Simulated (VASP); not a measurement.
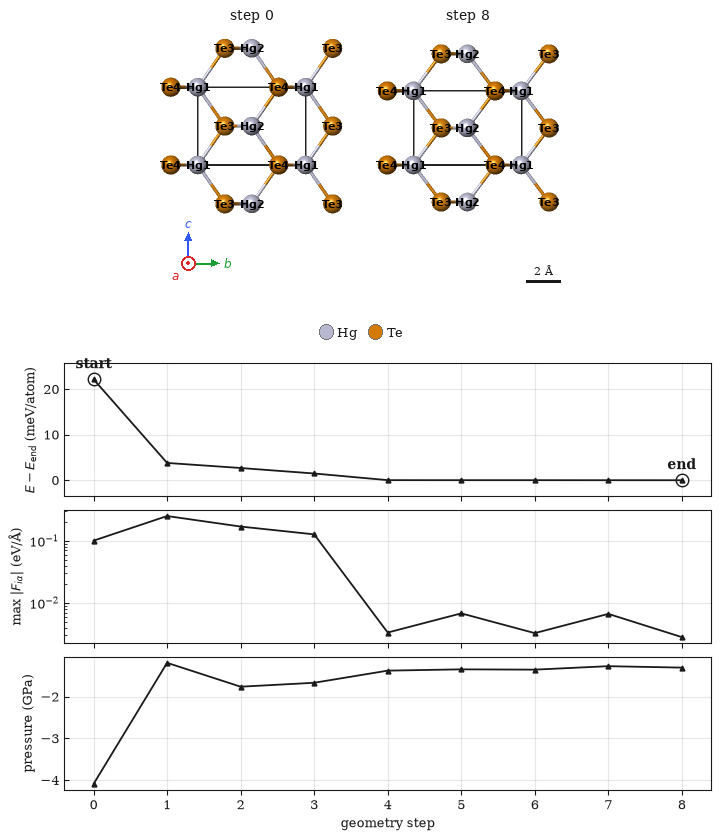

First and last geometry of a relaxation of a crystal of HgTe (a generated structure, set up in Imm2), with the history of the run. The picture is a ball-and-stick view of the cell of the calculation, seen along the a axis.

The run lets the atoms and part of the cell move.

These are results of Kohn-Sham DFT of a periodic cell, LDA, VASP PAW LDA potentials, recommended (VASP 6.6.1), not measurements.

The input:
```
SYSTEM = HgTe
PREC     = Accurate       ! precision mode
ENCUT    = 220            ! plane-wave cutoff, eV
EDIFF    = 1E-6           ! SCF threshold, eV
ISMEAR   = 0              ! smearing method
SIGMA    = 0.02           ! smearing width, eV
LREAL    = .FALSE.        ! projectors in reciprocal space
LASPH    = .TRUE.         ! aspherical terms in the spheres
NELM     = 80             ! most SCF steps
ALGO     = Normal         ! electronic algorithm
ISIF     = 3              ! what is computed and relaxed
LWAVE    = .FALSE.        ! write WAVECAR
LCHARG   = .FALSE.        ! write CHGCAR
GGA      = CA             ! functional
IBRION   = 2              ! ionic algorithm
NSW      = 60             ! ionic steps
EDIFFG   = -0.005         ! ionic threshold
LATTICE_CONSTRAINTS= .FALSE. .FALSE. .TRUE.
```

Run as
```bash
cat potpaw_LDA.64/Hg/POTCAR potpaw_LDA.64/Te/POTCAR > POTCAR
mpirun -np 1 vasp_std > vasp.out
```

> Did the run converge, and what did it change?

It converged. The largest moves relative to the cell, 0.025 Å, are those of Hg1, Hg2, Te3 and Te4. Te4 goes along +b. By element the largest moves are Te 0.025 Å, Hg 0.025 Å. Cell: a unchanged at 4.612 Å, b unchanged at 6.522 Å, c 4.702 → 4.480 Å (−4.7 %). Volume −4.7 %. Among the contacts that change: Hg1–Te3 2.861 → 2.800 Å, Hg1–Te4 2.824 → 2.796 Å. Among the angles between lasting bonds that change: Te3–Hg1–Te3 110.5° → 106.3°, Hg1–Te3–Hg1 110.5° → 106.3°. The space group stays Imm2 (No. 44). After 8 geometry steps the energy has fallen by 22.2 meV per atom. Largest force component: 0.1 eV/Å at the start, 0.0028 eV/Å at the end. The pressure goes from −4.09 to −1.30 GPa.

Cost: the LDA cell relaxation behind this (4 atoms in its input) took 14 s of wall time on one MPI rank of Intel Xeon 6975P-C (Granite Rapids). The host was shared with other jobs.

Follow-up:

A setting needs another look in the VASP run above. ENCUT = 220 eV lies below the default cutoff (ENMAX) of the Hg potential. An incomplete basis shows most in the stress, where it acts as a false pressure (Pulay stress), and so also in a relaxed cell. The usual choice for stresses is about 1.3 times the largest ENMAX.

The run was repeated with this line in the INCAR, and nothing else changed:

```
ENCUT = 310
```

|  | first run | second run |
| --- | --- | --- |
| relaxed volume per atom (Å³) | 33.69 | 33.98 |
| relaxed length of the third cell vector (Å) | 4.480 | 4.519 |

With the change the relaxed volume per atom grows by 0.29 Å³ (0.9 %). As far as this setting goes, the second run's values are the better ones. But the second run ends far from its input cell, whose plane waves it kept, so it should be relaxed again from there. The other settings and the input cell are as before, and weren't tested. Both runs hold part of the cell fixed (LATTICE_CONSTRAINTS).

Both runs used VASP 6.6.1, the later one in a build with local bug fixes that don't change this comparison. The second took 33 s on one core of an Intel Xeon Platinum 8375C, on a shared host.
